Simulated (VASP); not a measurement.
System: WS₂, space group R3m, 3 atoms in the primitive cell; a = 3.158 Å, c = 18.490 Å (hexagonal axes). Starting point: PBE, VASP PAW PBE potentials, release 64 (W_sv_GW, S_GW), no spin polarisation, no spin-orbit coupling, 4×4×4 k mesh, 500 eV cutoff, Gaussian smearing of 0.01 eV (VASP 6.6.1). Many-body step: G0W0 with cutoff of the response function 150 eV, frequency points 64, empty bands 329 and GW iterations 1.

In PBE the smallest gap over these k points is 1.36 eV, with direct gaps of 2.29 eV at Z, 2.97 eV at (0.25, 0.00, 0.00) and 3.38 eV at Γ.

**What does G0W0 give?**

Over the k points that were corrected, the smallest gap goes from 1.36 eV in PBE (Z to (0.25, 0.00, 0.00)) to 1.92 eV in G0W0 (Z to (0.25, 0.00, 0.00)), a change of +0.56 eV (+41 %). Counted from the valence top, the lowest empty level moves by +0.69 eV at Z, +0.56 eV at (0.25, 0.00, 0.00) and +0.70 eV at Γ; over the 13 points that were corrected the shifts run from +0.56 to +0.77 eV: a spread of 0.21 eV on a mean of 0.66 eV, so one scissor shift describes this level only roughly. The top filled level also moves against the valence top, by −0.19 eV at F. The quasiparticle weight (renormalisation factor) lies between 0.75 and 0.77 for the top filled and first empty levels.

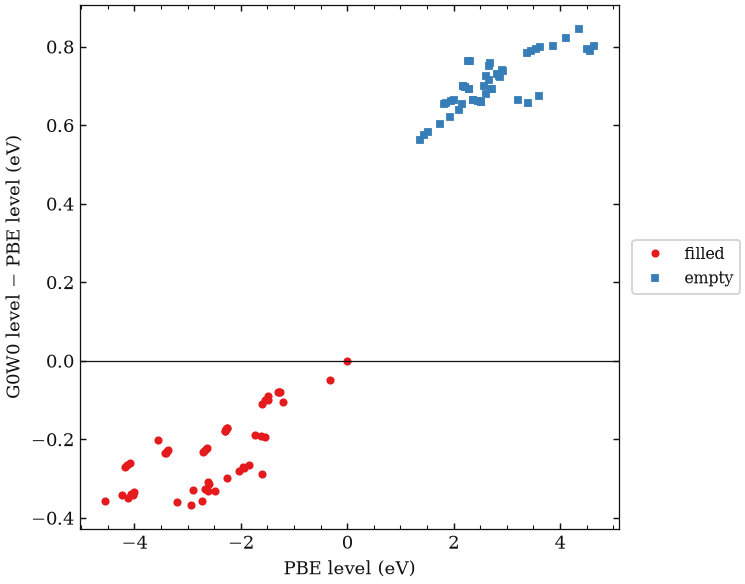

Change of each level from PBE to G0W0 against its PBE energy, both sets counted from their own valence top.

| k point | PBE direct gap (eV) | G0W0 direct gap (eV) |
| --- | --- | --- |
| Z | 2.29 | 2.98 |
| (0.25, 0.00, 0.00) | 2.97 | 3.64 |
| Γ | 3.38 | 4.19 |

The k mesh is coarse (spacing up to 0.58 Å⁻¹), so the values aren't converged. Bands, screening cutoff and mesh are small and nothing is extrapolated, so the quasiparticle values aren't converged. Spin-orbit coupling is left out, which matters for W.

The VASP run behind this (3 atoms in its input) needed 82 min on one MPI rank of Intel Xeon Platinum 8488C (Sapphire Rapids). Command: `mpirun -np 1 vasp_std > vasp.out`. The host was shared with other jobs.

Refining the calculation:

The output of the VASP run above holds a warning:

```
Automatic setting of frequency mesh for GW failed. Frequency mesh
properly not suitable for determining QP energies. Consider
increasing number of kpoints.
```

The frequency grid, with NOMEGA = 64 and OMEGAMAX left to VASP, is too coarse for a Kohn–Sham gap of 1.36 eV. By default VASP stretches the grid to reach the deepest valence level, and W_sv_GW holds deep semicore states, so few points are left for the transitions near the gap. The warning speaks of k-points, but it appears when OMEGAMAX/NOMEGA is more than about half the Kohn–Sham gap, and a denser frequency grid ends it on the same k mesh.

So the calculation was run again with these lines in the INCAR, and nothing else changed:

```
NOMEGA = 96
OMEGAMAX = 30
```

The warning no longer appears. A third run, with NOMEGA = 192, tests whether that is enough.

|  | first run | second run | third run |
| --- | --- | --- | --- |
| quasiparticle gap (eV) | 1.92 | 1.84 | 1.83 |
| least direct quasiparticle gap (eV) | 2.98 | 2.89 | 2.88 |

The coarse grid made the gap 0.08 eV wider than the second run's. Refining further moves it by only 0.01 eV, so about 1.83 eV is the value to keep from these settings. The k mesh, the bands and the response cutoff are unchanged, so this says nothing about their convergence.

All runs used VASP 6.6.1, the later ones in a build with local bug fixes that don't change this comparison. The second took 50 min on one core of an Intel Xeon 6975P-C, on a shared host.
